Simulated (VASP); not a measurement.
# A vacancy on the O site in HfO2, part 5 of 6

Wanted: what a vacancy on the O site costs in HfO2 and how the lattice relaxes round it. The start is a cell from a database of measured crystal structures.

VASP 6.6.1, plane waves and PAW; the level of theory is named at each step.

So far. Step 7 (Reference Hf): The run ended after 4 ionic steps, 0.037 eV below its first step, once forces and stress met EDIFFG = -0.02. Step 7 (Reference Hf): Energy at zero smearing: -21.08416 eV.

### Step 8. The defect cell, charge 0

This step: PBEsol; plane waves and PAW (Hf, O) (VASP 6.6.1).

System of this step: Hf64O127. The cell holds 191 atoms: 64 Hf and 127 O. Cell: a = 14.194 Å, b = 14.194 Å, c = 14.194 Å, α = 60.0°, β = 60.0°, γ = 60.0°. It derives from HfO2. Nearest the centre at fractional (0.188, 0.188, 0.188): Hf22 at 2.17 Å, Hf6 at 2.18 Å, Hf18 at 2.18 Å, Hf21 at 2.23 Å, O132 at 2.49 Å, O145 at 2.53 Å, O144 at 2.54 Å, O129 at 2.54 Å.

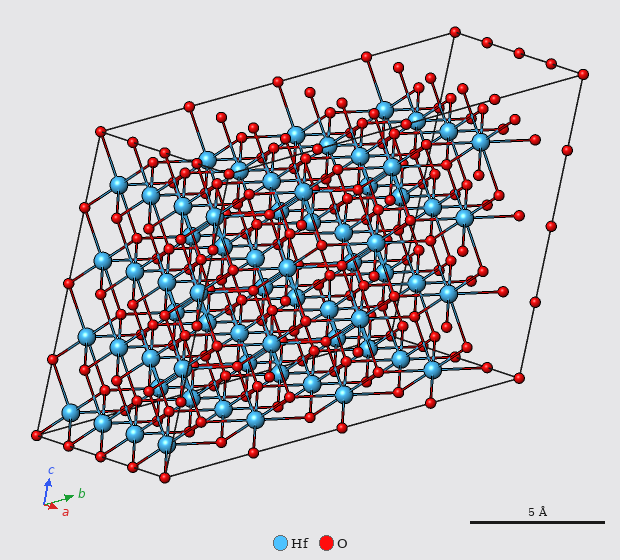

The cell of this step (hafnium blue, oxygen red). Bonds to atoms that aren't drawn are left out. Some periodic images of atoms are drawn too.

Atoms within 3.3 Å of the defect's centre start slightly displaced, with symmetry off, so that a distortion can develop. The atoms relax at the host's fixed cell.

The input, INCAR:

```
SYSTEM = Hf64O127
PREC = Normal
ENCUT = 400
EDIFF = 1E-05
NELM = 120
ISMEAR = 0
SIGMA = 0.05
LREAL = Auto
ALGO = Fast
GGA = PS
NBANDS = 642
LASPH = .TRUE.
LORBIT = 11
LWAVE = True
LCHARG = .TRUE.
IBRION = 2
NSW = 50
ISIF = 2
EDIFFG = -0.03
POTIM = 0.4
MAXMIX = 40
ISYM = 0
```

The input, POSCAR:

```
Hf64O127
1.0
    0.0000000000     10.0368681644     10.0368681644
   10.0368681644      0.0000000000     10.0368681644
   10.0368681644     10.0368681644      0.0000000000
Hf O
64 127
Direct
    0.0000000000      0.0000000000      0.0000000000
    0.0000000000      0.0000000000      0.2500000000
    0.0000000000      0.0000000000      0.5000000000
[... 1 atom line left out ...]
    0.0000000000      0.2500000000      0.0000000000
    0.9998082700      0.2492463200      0.2485649500
    0.0000000000      0.2500000000      0.5000000000
[... 1 atom line left out ...]
    0.0000000000      0.5000000000      0.0000000000
    0.0000000000      0.5000000000      0.2500000000
[... 6 atom lines left out ...]
    0.2500000000      0.0000000000      0.0000000000
    0.2527802600      0.9991819300      0.2472064300
    0.2500000000      0.0000000000      0.5000000000
[... 1 atom line left out ...]
    0.2515034600      0.2536954800      0.9950000300
    0.2508463400      0.2483807900      0.2501369400
[... 2 atom lines left out ...]
    0.2500000000      0.5000000000      0.0000000000
[... 7 atom lines left out ...]
    0.5000000000      0.0000000000      0.0000000000
    0.5000000000      0.0000000000      0.2500000000
[... 2 atom lines left out ...]
    0.5000000000      0.2500000000      0.0000000000
[... 27 atom lines left out ...]
    0.1875000000      0.1875000000      0.4375000000
[... 1 atom line left out ...]
    0.1875000000      0.1875000000      0.9375000000
    0.1875000000      0.4375000000      0.1875000000
[... 2 atom lines left out ...]
    0.1875000000      0.4375000000      0.9375000000
[... 4 atom lines left out ...]
    0.1875000000      0.9375000000      0.1875000000
    0.1875000000      0.9375000000      0.4375000000
[... 2 atom lines left out ...]
    0.4375000000      0.1875000000      0.1875000000
[... 2 atom lines left out ...]
    0.4375000000      0.1875000000      0.9375000000
[... 3 atom lines left out ...]
    0.4375000000      0.4375000000      0.9375000000
[... 4 atom lines left out ...]
    0.4375000000      0.9375000000      0.1875000000
    0.4375000000      0.9375000000      0.4375000000
[... 18 atom lines left out ...]
    0.9375000000      0.1875000000      0.1875000000
    0.9375000000      0.1875000000      0.4375000000
[... 2 atom lines left out ...]
    0.9375000000      0.4375000000      0.1875000000
    0.9375000000      0.4375000000      0.4375000000
[... 10 atom lines left out ...]
    0.0625000000      0.0625000000      0.0625000000
    0.0615044700      0.0605812700      0.3120392400
    0.0625000000      0.0625000000      0.5625000000
[... 1 atom line left out ...]
    0.0642953900      0.3109708000      0.0622925100
    0.0590221300      0.3170613800      0.3127035200
[... 2 atom lines left out ...]
    0.0625000000      0.5625000000      0.0625000000
[... 7 atom lines left out ...]
    0.3154772500      0.0568430500      0.0653549200
    0.3116570800      0.0628824400      0.3149703100
[... 2 atom lines left out ...]
    0.3150546800      0.3159218000      0.0622462200
    0.3125000000      0.3125000000      0.3125000000
[... 1 atom line left out ...]
    0.3125000000      0.3125000000      0.8125000000
[... 5 atom lines left out ...]
    0.3125000000      0.8125000000      0.3125000000
[... 2 atom lines left out ...]
    0.5625000000      0.0625000000      0.0625000000
[... 20 atom lines left out ...]
    0.8125000000      0.3125000000      0.3125000000
[... 9 atom lines left out ...]
    0.8125000000      0.8125000000      0.8125000000
```

The input, KPOINTS:

```
Automatic mesh
0
Gamma
1 1 1
0 0 0
```

Potentials, in the order of the species: Hf and O (PBE family, release 64).

On the command line:

```sh
export OMP_NUM_THREADS=5
mpirun -np 1 vasp_gam
```

What it wrote:

```text
[banner, memory and clock lines left out]
running    1 mpi-ranks, on    1 nodes
[...]
Offloading initialized ...    1 GPUs detected
[...]
[... a notice as in an earlier step ...]

 LDA part: xc-table for (Slater+PW92), standard interpolation
 POSCAR, INCAR and KPOINTS ok, starting setup
[...]
entering main loop
       N       E                     dE             d eps       ncg     rms          rms(c)
DAV:   1     0.885311907693E+04    0.88531E+04   -0.50382E+05  1284   0.128E+03
DAV:   2    -0.117074113047E+04   -0.10024E+05   -0.94556E+04  1894   0.343E+02
DAV:   3    -0.232235187724E+04   -0.11516E+04   -0.11399E+04  1488   0.122E+02
DAV:   4    -0.235216210638E+04   -0.29810E+02   -0.29700E+02  1560   0.203E+01
[...]
RMM:  18    -0.202032556812E+04   -0.19136E-04   -0.28604E-04  1315   0.160E-02    0.404E-02
RMM:  19    -0.202032553680E+04    0.31313E-04   -0.11878E-04  1285   0.118E-02    0.607E-03
RMM:  20    -0.202032553968E+04   -0.28787E-05   -0.29473E-05   878   0.528E-03
   1 F= -.20203255E+04 E0= -.20203255E+04  d E =-.202033E+04
[... from here on, the cycles between the ionic steps are left out ...]
   2 F= -.20205590E+04 E0= -.20205590E+04  d E =-.233412E+00
   5 F= -.20206753E+04 E0= -.20206753E+04  d E =-.114485E+00
   9 F= -.20207405E+04 E0= -.20207405E+04  d E =-.213549E-01
  13 F= -.20207522E+04 E0= -.20207522E+04  d E =-.459074E-02
  17 F= -.20207549E+04 E0= -.20207549E+04  d E =-.103066E-02
  21 F= -.20207556E+04 E0= -.20207556E+04  d E =-.280435E-03
  25 F= -.20207560E+04 E0= -.20207560E+04  d E =-.179168E-03
  29 F= -.20207571E+04 E0= -.20207571E+04  d E =-.817706E-03
  33 F= -.20207650E+04 E0= -.20207650E+04  d E =-.785568E-02
  37 F= -.20208379E+04 E0= -.20208379E+04  d E =-.807215E-01
  41 F= -.20208382E+04 E0= -.20208382E+04  d E =-.265543E-03
  45 F= -.20208415E+04 E0= -.20208415E+04  d E =-.354741E-02
  49 F= -.20208499E+04 E0= -.20208499E+04  d E =-.788508E-02
  50 F= -.20208608E+04 E0= -.20208608E+04  d E =-.187802E-01
[...]
opt :   0.0417  next Energy= -2020.883031 (dE=-0.410E-01)
 writing wavefunctions
```

It took 72 min on 1 × NVIDIA H100 80GB HBM3, 81559 MiB with 1 MPI rank of AMD EPYC 7R13 (Zen 3), card shared with another run, shared host; peak memory 2.3 GiB.

OUTCAR, selected parts (step 8):

```text
 k-point     1 :       0.0000    0.0000    0.0000
  band No.  band energies     occupation
    ...
    505       4.3462      2.00000
    506       4.4593      2.00000
    507       4.4676      2.00000
    508       4.4857      2.00000
    509       7.0274      2.00000
    510       8.3307      0.00000
    511       8.3406      0.00000
    512       8.4292      0.00000
    513       8.4608      0.00000
    514       8.5495      0.00000
    ...

  Total      -80.2897233    -79.6473149    -68.8610937      0.6403441      0.9834711      0.4038577
  in kB      -63.6130017    -63.1040259    -54.5581762      0.5073402      0.7791975      0.3199737
  external PRESSURE =     -60.4250679 kB  Pullay stress =       0.0000000 kB

 POSITION                                       TOTAL-FORCE (eV/Angst)
 -----------------------------------------------------------------------------------
     10.03659     10.06765      0.08108         0.262506     -0.064890     -0.840493
     12.56050     12.55836     20.06801        -0.032721     -0.019604      0.161702
     15.10988      5.07851     10.03914        -0.410079     -0.426795     -0.186563
     17.58300     17.58929     20.05831        -0.296907     -0.416403      0.021191
     12.55772     20.06136     12.56306        -0.174270      0.373033     -0.133145
      5.02415      2.51324      2.51768         0.222175      0.030070     -0.022358
      7.53494     15.08123     12.51857        -0.077636     -0.018945      0.384941
     10.02559      7.52260      2.51604         0.079102     -0.542056     -0.003823
     15.09815     20.05692     15.09636        -0.158345      0.406154     -0.136088
      7.54471      2.50479      5.06769        -0.098235     -0.057360     -0.360695
     10.04577     15.03013     15.03443        -0.486017      0.267885     -0.004679
     12.54955     17.56806     15.04752        -0.012311     -0.357616     -0.132203
     17.58365     20.05548     17.58619        -0.041309      0.294699     -0.117065
     10.04423      2.53561      7.54723         0.054272     -0.659770     -0.287951
[...]
-----------------------------------------------------------------------------------
    total drift:                               -0.118815      0.265605      0.200548

  FREE ENERGIE OF THE ION-ELECTRON SYSTEM (eV)
  ---------------------------------------------------
  free  energy   TOTEN  =     -2020.8608097301 eV

  energy  without entropy=    -2020.8608097301  energy(sigma->0) =    -2020.86080973

[... 4 parts as in an earlier step ...]

[... 7 further parts left out ...]
[key lines of the parts left out:]
E-fermi :   7.3118
```

Relaxation path (22 of 50):

| step | energy less that of the first step (eV) | largest force (eV/Å) |
| --- | --- | --- |
| 1 | 0.0000 | 1.3421 |
| 3 | -0.2353 | 0.5515 |
| 6 | -0.3920 | 0.2307 |
| 8 | -0.4147 | 0.0934 |
| 10 | -0.4221 | 0.0973 |
| 13 | -0.4267 | 0.0743 |
| 15 | -0.4283 | 0.0834 |
| 17 | -0.4293 | 0.0413 |
| 20 | -0.4300 | 0.0578 |
| 22 | -0.4303 | 0.0561 |
| 24 | -0.4304 | 0.0514 |
| 27 | -0.4308 | 0.0678 |
| 29 | -0.4316 | 0.0732 |
| 31 | -0.4329 | 0.0680 |
| 34 | -0.4511 | 0.2474 |
| 36 | -0.5122 | 0.9637 |
| 38 | -0.5124 | 0.9899 |
| 41 | -0.5127 | 0.9966 |
| 43 | -0.5136 | 1.0312 |
| 45 | -0.5160 | 1.0897 |
| 48 | -0.5184 | 1.1620 |
| 50 | -0.5353 | 1.1783 |

The atoms that moved most (Å):

| atom | dx | dy | dz | length |
| --- | --- | --- | --- | --- |
| O129 | 0.026 | 0.022 | 0.194 | 0.197 |
| Hf21 | 0.104 | 0.121 | -0.082 | 0.179 |
| O133 | -0.128 | 0.068 | -0.089 | 0.170 |
| O144 | 0.123 | -0.093 | -0.051 | 0.162 |
| O113 | 0.023 | 0.034 | -0.108 | 0.116 |
| O125 | 0.005 | 0.021 | 0.103 | 0.105 |
| O116 | 0.006 | -0.025 | 0.102 | 0.105 |
| O92 | -0.024 | -0.005 | 0.102 | 0.105 |

The run used up its steps with a largest force of 1.18 eV/Å at its last finished step, so it is continued.

### Step 9. Going on with the relaxation

The relaxation goes on from its last finished geometry.

INCAR: that of step 8 with these lines changed.

```diff
@@ -19,3 +19,3 @@
 EDIFFG = -0.03
-POTIM = 0.4
+POTIM = 0.25
 MAXMIX = 40
```

The input, POSCAR:

```
Hf64O127
1.0
    0.0000000000     10.0368681644     10.0368681644
   10.0368681644      0.0000000000     10.0368681644
   10.0368681644     10.0368681644      0.0000000000
Hf O
64 127
Direct
    0.0055859507      0.0024918229      0.9974806681
    0.9996080160      0.9998210438      0.2516147946
    0.0003868443      0.9998397063      0.5055983991
[... 1 atom line left out ...]
    0.9996496765      0.2520415400      0.9991172076
    0.0003373310      0.2505062537      0.2500636660
    0.9995575924      0.2477005621      0.5030255327
[... 1 atom line left out ...]
    0.9990732529      0.5050176665      0.9992516526
    0.0013834450      0.5035241750      0.2481752513
[... 6 atom lines left out ...]
    0.2496738143      0.0007728275      0.0002429530
    0.2498721129      0.0016681980      0.2497676405
    0.2503673889      0.9991244445      0.5020022213
[... 1 atom line left out ...]
    0.2482540138      0.2487826514      0.0102821438
    0.2492352557      0.2472741290      0.2481327908
[... 2 atom lines left out ...]
    0.2488983521      0.5039519540      0.9989061178
[... 7 atom lines left out ...]
    0.5030035014      0.9990700520      0.9996440356
    0.5046151862      0.0006178712      0.2481979633
[... 2 atom lines left out ...]
    0.5026243626      0.2489933819      0.9993621360
[... 27 atom lines left out ...]
    0.1904491496      0.1902270333      0.4368830509
[... 1 atom line left out ...]
    0.1887056869      0.1909734614      0.9328041981
    0.1840219933      0.4352554138      0.1907925325
[... 2 atom lines left out ...]
    0.1816680486      0.4391556257      0.9401599665
[... 4 atom lines left out ...]
    0.1830918239      0.9325075008      0.1924181488
    0.1819273471      0.9338556403      0.4440788493
[... 2 atom lines left out ...]
    0.4363370979      0.1845560191      0.1891545286
[... 2 atom lines left out ...]
    0.4376050090      0.1810593450      0.9420277438
[... 8 atom lines left out ...]
    0.4435400671      0.9416237344      0.1809436155
[... 2 atom lines left out ...]
    0.4400464488      0.9417352414      0.9372560398
[... 16 atom lines left out ...]
    0.9328356104      0.1839148681      0.1894319247
    0.9326353568      0.1815555051      0.4457241136
[... 2 atom lines left out ...]
    0.9410503147      0.4441093330      0.1814810192
    0.9435056767      0.4380299980      0.4335592232
[... 7 atom lines left out ...]
    0.9434493814      0.9418092933      0.4336889029
[... 2 atom lines left out ...]
    0.0654440017      0.0662012310      0.0605543278
    0.0709899005      0.0704411807      0.3047605376
    0.0669207019      0.0639978911      0.5618659428
[... 1 atom line left out ...]
    0.0633337454      0.3043355692      0.0698928608
    0.0643997690      0.3028591388      0.3141080266
[... 2 atom lines left out ...]
    0.0664145649      0.5678073302      0.0594333775
[... 7 atom lines left out ...]
    0.3021987638      0.0650833512      0.0693570834
    0.3061212955      0.0619107573      0.3142401295
[... 2 atom lines left out ...]
    0.3128831615      0.3142083076      0.0613828108
    0.3158954668      0.3143985696      0.3091541584
[... 1 atom line left out ...]
    0.3145611310      0.3150877508      0.8130108521
[... 5 atom lines left out ...]
    0.3166424809      0.8173621452      0.3096697607
[... 2 atom lines left out ...]
    0.5687010054      0.0655318875      0.0588095325
[... 20 atom lines left out ...]
    0.8180460833      0.3155673668      0.3091844240
[... 9 atom lines left out ...]
    0.8157691071      0.8154379140      0.8094741579
```

KPOINTS is that of step 8.

What it wrote:

```text
[... set-up lines as in an earlier step ...]
 entering main loop
       N       E                     dE             d eps       ncg     rms          rms(c)
DAV:   1     0.877637681083E+04    0.87764E+04   -0.50499E+05  1284   0.128E+03
DAV:   2    -0.120800254350E+04   -0.99844E+04   -0.94447E+04  1832   0.343E+02
DAV:   3    -0.232324762878E+04   -0.11152E+04   -0.11046E+04  1496   0.121E+02
DAV:   4    -0.235073686321E+04   -0.27489E+02   -0.27397E+02  1552   0.202E+01
[...]
RMM:  16    -0.202086084131E+04    0.33323E-04   -0.18204E-04  1271   0.105E-02    0.488E-02
RMM:  17    -0.202086079984E+04    0.41472E-04   -0.15986E-04  1285   0.134E-02    0.126E-02
RMM:  18    -0.202086080982E+04   -0.99791E-05   -0.21510E-05   800   0.453E-03
   1 F= -.20208608E+04 E0= -.20208608E+04  d E =-.202086E+04
[... from here on, the cycles between the ionic steps are left out ...]
   2 F= -.20212437E+04 E0= -.20212437E+04  d E =-.382860E+00
   5 F= -.20215366E+04 E0= -.20215366E+04  d E =-.277356E+00
   9 F= -.20223692E+04 E0= -.20223692E+04  d E =-.494448E+00
  13 F= -.20227710E+04 E0= -.20227710E+04  d E =-.276504E+00
  17 F= -.20229488E+04 E0= -.20229488E+04  d E =-.526081E-01
[... 3 lines left out ...]
  33 F= -.20230122E+04 E0= -.20230122E+04  d E =-.229686E-02
  37 F= -.20230160E+04 E0= -.20230160E+04  d E =-.174012E-02
  41 F= -.20230195E+04 E0= -.20230195E+04  d E =-.152257E-02
  45 F= -.20230217E+04 E0= -.20230217E+04  d E =-.945192E-03
  49 F= -.20230230E+04 E0= -.20230230E+04  d E =-.573887E-03
  50 F= -.20230235E+04 E0= -.20230235E+04  d E =-.457224E-03
 trial-energy change:   -0.000457  1 .order   -0.000425   -0.000725   -0.000125
 step:   1.3573(harm=  1.3573)  dis= 0.00154  next Energy= -2023.023483 (dE=-0.438E-03)
 writing wavefunctions
```

Wall time 70 min (1 × NVIDIA H100 80GB HBM3, 81559 MiB with 1 MPI rank); peak memory 2.3 GiB.

OUTCAR, selected parts (step 9):

```text
 k-point     1 :       0.0000    0.0000    0.0000
  band No.  band energies     occupation
    ...
    505       3.9967      2.00000
    506       4.0078      2.00000
    507       4.0357      2.00000
    508       4.0381      2.00000
    509       6.9276      2.00000
    510       8.4216      0.00000
    511       8.4485      0.00000
    512       8.4492      0.00000
    513       8.8711      0.00000
    514       8.8927      0.00000
    ...

  Total      -56.6046016    -56.4770638      5.8959396     -0.1095456      0.4954056      0.5946675
  in kB      -44.8474409    -44.7463935      4.6713129     -0.0867923      0.3925065      0.4711510
  external PRESSURE =     -28.3075072 kB  Pullay stress =       0.0000000 kB

 POSITION                                       TOTAL-FORCE (eV/Angst)
 -----------------------------------------------------------------------------------
      0.00595     10.04137     10.03581         0.010243      0.003828     -0.003226
      2.50809      2.50677      0.02299         0.004522     -0.004022     -0.006293
      5.03256      5.03209      0.02259        -0.000677      0.004551     -0.000081
      7.53241      7.53189      0.00189        -0.016287     -0.016654      0.002917
     12.53480     10.03908      2.52531        -0.005369      0.004840     -0.016918
      5.04104     12.51660     12.53042        -0.004749     -0.002380     -0.003561
      7.51221      5.01866      2.52299         0.005909      0.002892      0.008760
     10.02500      7.52839      2.51785         0.000185      0.003502     -0.006714
     15.05773     10.05076      5.04196         0.003356      0.001471      0.001212
      7.51845      2.51147      5.04333        -0.008493      0.002627     -0.004742
     10.03295     15.04034     15.04571        -0.009759     -0.008114     -0.013457
     12.54908     17.56676     15.05338        -0.004746     -0.005473      0.006567
     17.56834     10.03730      7.53326        -0.004225      0.008065     -0.002768
     10.04447      2.51802      7.53439         0.000581     -0.000531      0.004521
[...]
-----------------------------------------------------------------------------------
    total drift:                                0.163193      0.205965      0.346482

  FREE ENERGIE OF THE ION-ELECTRON SYSTEM (eV)
  ---------------------------------------------------
  free  energy   TOTEN  =     -2023.0235021207 eV

  energy  without entropy=    -2023.0235021207  energy(sigma->0) =    -2023.02350212

[... 5 parts as in an earlier step ...]

[... 6 further parts left out ...]
[key lines of the parts left out:]
E-fermi :   7.2355
```

Relaxation path (22 of 50):

| step | energy less that of the first step (eV) | largest force (eV/Å) |
| --- | --- | --- |
| 1 | 0.0000 | 1.1785 |
| 3 | -0.3984 | 0.4628 |
| 6 | -0.8041 | 0.3875 |
| 8 | -1.1659 | 0.4265 |
| 10 | -1.4875 | 1.0120 |
| 13 | -1.9102 | 0.5222 |
| 15 | -2.0354 | 0.3362 |
| 17 | -2.0880 | 0.2820 |
| 20 | -2.1251 | 0.0794 |
| 22 | -2.1328 | 0.0799 |
| 24 | -2.1384 | 0.0718 |
| 27 | -2.1422 | 0.0998 |
| 29 | -2.1458 | 0.1056 |
| 31 | -2.1491 | 0.0671 |
| 34 | -2.1535 | 0.0699 |
| 36 | -2.1552 | 0.0829 |
| 38 | -2.1569 | 0.0548 |
| 41 | -2.1587 | 0.0726 |
| 43 | -2.1600 | 0.0687 |
| 45 | -2.1609 | 0.0807 |
| 48 | -2.1622 | 0.0394 |
| 50 | -2.1627 | 0.0637 |

The atoms that moved most (Å):

| atom | dx | dy | dz | length |
| --- | --- | --- | --- | --- |
| O149 | 0.073 | 0.061 | 0.155 | 0.181 |
| O151 | -0.046 | -0.037 | 0.140 | 0.151 |
| O84 | 0.000 | -0.005 | 0.150 | 0.150 |
| O71 | -0.044 | 0.029 | -0.138 | 0.148 |
| O86 | 0.018 | 0.026 | 0.143 | 0.146 |
| O65 | -0.029 | -0.033 | 0.139 | 0.146 |
| O80 | 0.030 | -0.014 | -0.142 | 0.146 |
| O171 | -0.009 | 0.008 | 0.145 | 0.146 |

The run used up its steps with a largest force of 0.06 eV/Å at its last finished step, short of the threshold. The session accepts it under a looser, picked bar, without proof that a minimum is near.

### Going back to the unfinished relaxation

The relaxation of Hf64O127 at PBEsol with no NELECT stopped after 50 ionic steps without meeting its force threshold of 0.03 eV/Å, because NSW = 50 allowed no more. The sign is a missing line: its log doesn't end with «reached required accuracy». So its last structure isn't yet a minimum, and its CONTCAR becomes the POSCAR of a further run.

The new tries, beside the failed run:

| run | outcome | wall time |
| --- | --- | --- |
| first run | not converged after 50 ionic steps | 70 min |
| a restart from CONTCAR | converged after 4 ionic steps | 97 s |

The first run was on 1 × NVIDIA H100 80GB HBM3 (shared with other runs) with 1 MPI rank × 5 threads of AMD EPYC 7R13 (Zen 3), shared host. The rerun used another build of VASP 6.6.1, on 32 MPI ranks of AMD EPYC (Zen 4) in a virtual machine, shared host. The input that converged differs from the first in these lines:

```diff
-NSW = 50
+NSW = 200
```

VASP rounds the bands to 672 for these ranks. Started by `mpirun -np 32 vasp_gam`, it ends with:

```text
DAV:   1    -0.202302383600E+04   -0.98318E-04   -0.39308E-02  1472   0.272E-01    0.605E-02
RMM:   2    -0.202302389265E+04   -0.56650E-04   -0.79629E-04  1344   0.362E-02    0.228E-02
RMM:   3    -0.202302389257E+04    0.81825E-07   -0.90007E-05  1392   0.109E-02
   4 F= -.20230239E+04 E0= -.20230239E+04  d E =-.154221E-03
 trial-energy change:   -0.000154  1 .order   -0.000156   -0.000281   -0.000031
 step:   1.0977(harm=  1.0977)  dis= 0.00060  next Energy= -2023.023897 (dE=-0.158E-03)
 reached required accuracy - stopping structural energy minimisation
 writing wavefunctions
```

Among its results: energy -2023.0239 eV; gap 1.495 eV; pressure -2.85 GPa. The further steps changed the free energy by -0.4 meV for the cell. Wherever the unfinished run's energy is used above, it is off by that much.

(Continued in part 6 of 6.)

[Lines on the potential files, build, host, timing and source positions are cut from VASP's logs without a mark.]

[Logs are printed without paths, hosts, clocks, repeated set-up lines and the standing remarks that a program may print on its own settings, such as how far it seeks lower states.]

[Hosts, paths, dates, database ids (printed as entryN), source tags and the programs' standing remarks are cut or masked in the printed files.]

[Runs that stopped without an error message from VASP are left out.]

[In band tables of VASP the shares of atoms and orbitals are scaled to a sum of 1 inside the atoms' spheres.]
